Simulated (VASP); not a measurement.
The cell below is HfScBr3 (Pm-3m). Origin of the cell: the geometry relaxed with VASP 6.6.1, VASP Kohn-Sham DFT of a periodic cell, PBE, VASP PAW PBE potentials, recommended; the starting structure was generated, so it need not be a known form of this composition.

```cif
data_structure
_symmetry_space_group_name_H-M 'Pm-3m'
_symmetry_Int_Tables_number 221
_cell_length_a 5.2967
_cell_length_b 5.2967
_cell_length_c 5.2967
_cell_angle_alpha 90.000
_cell_angle_beta 90.000
_cell_angle_gamma 90.000
_cell_volume 148.60
loop_
_atom_site_label
_atom_site_type_symbol
_atom_site_symmetry_multiplicity
_atom_site_Wyckoff_symbol
_atom_site_fract_x
_atom_site_fract_y
_atom_site_fract_z
_atom_site_occupancy
Hf1 Hf 1 a 0.00000 0.00000 0.00000 1
Sc1 Sc 1 b 0.50000 0.50000 0.50000 1
Br1 Br 3 c 0.00000 0.50000 0.50000 1
```

The atoms' radii are covalent radii (Cordero): Hf 1.75 Å, Sc 1.70 Å, Br 1.20 Å.

Find the largest hole by geometry, and further ones that a grid search gives (radius above 0.15 Å; smaller ones may be missed, and maxima closer than 0.25 Å are merged).

```tsv
hole	site	x, y, z	radius (Å)	nearest atoms	shape
V1	12j	0.500, 0.903, 0.903	1.00	2 Hf + 2 Br (then 1 Sc)	distorted tetrahedral
```

Nearest atoms are those whose sphere lies within 0.15 Å of the hole's sphere; in brackets, those within 0.5 Å. The largest sphere that fits anywhere has a diameter of 1.99 Å; the largest that can travel through the crystal, about 1.2 Å.

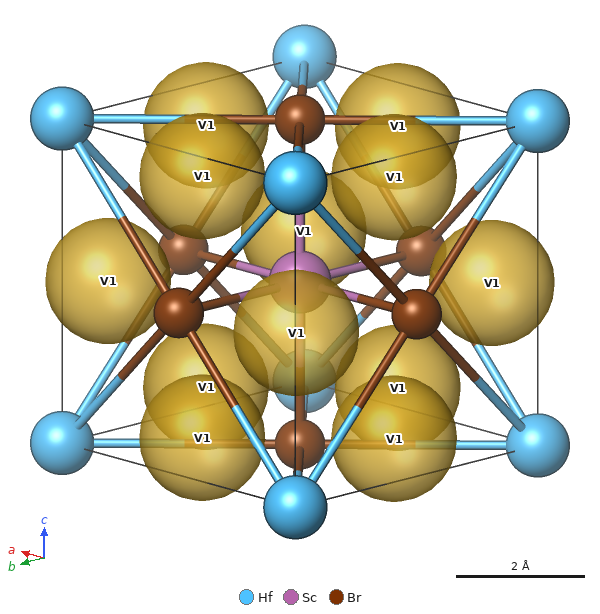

Translucent spheres (V1) fill the 1 hole listed first by a grid search for holes with a radius above 0.15 Å (the largest is sure; smaller ones may be missed, and maxima closer than 0.25 Å are merged) at their true size; atoms are drawn smaller than their model radii. View from a free direction.

The PBE cell relaxation behind this (5 atoms in its input) took 20 min (wall time) on one MPI rank of Intel Xeon Platinum 8488C (Sapphire Rapids). The command was `mpirun -np 1 vasp_std > vasp.out`. The host was shared, so the time is rough.

A closer look at the VASP input:

The output of the VASP run above holds a warning:

```
Your highest band is occupied at some k-points! Unless you are
performing a calculation for an insulator or semiconductor, without
unoccupied bands, you have included TOO FEW BANDS!! Please increase
the parameter NBANDS in file INCAR to ensure that the highest band
is unoccupied at all k-points. It is always recommended to include
a few unoccupied bands to accelerate the convergence of
molecular-dynamics runs (even for insulators or semiconductors),
since the presence of unoccupied bands improves wavefunction
prediction and helps to suppress 'band-crossings'.
```

With 25 bands the highest one wasn't always empty. A run without an empty band can't tell whether further states should be occupied, and if they should, its results are off.

So the calculation was run again with this line in the INCAR, all else as before:

```
NBANDS = 35
```

The warning no longer appears.

|  | first run | second run |
| --- | --- | --- |
| relaxed volume per atom (Å³) | 29.72 | 29.76 |
| relaxed length of the first cell vector (Å) | 5.297 | 5.299 |

Here the values hardly move, which could only be known by checking. The table's cell vectors are those of the input file, which needn't be the axes named or drawn above.

Both runs used VASP 6.6.1, the later one in a build with local bug fixes. The second took 6.0 min on one core of an Intel Xeon 6975P-C, on a shared host.
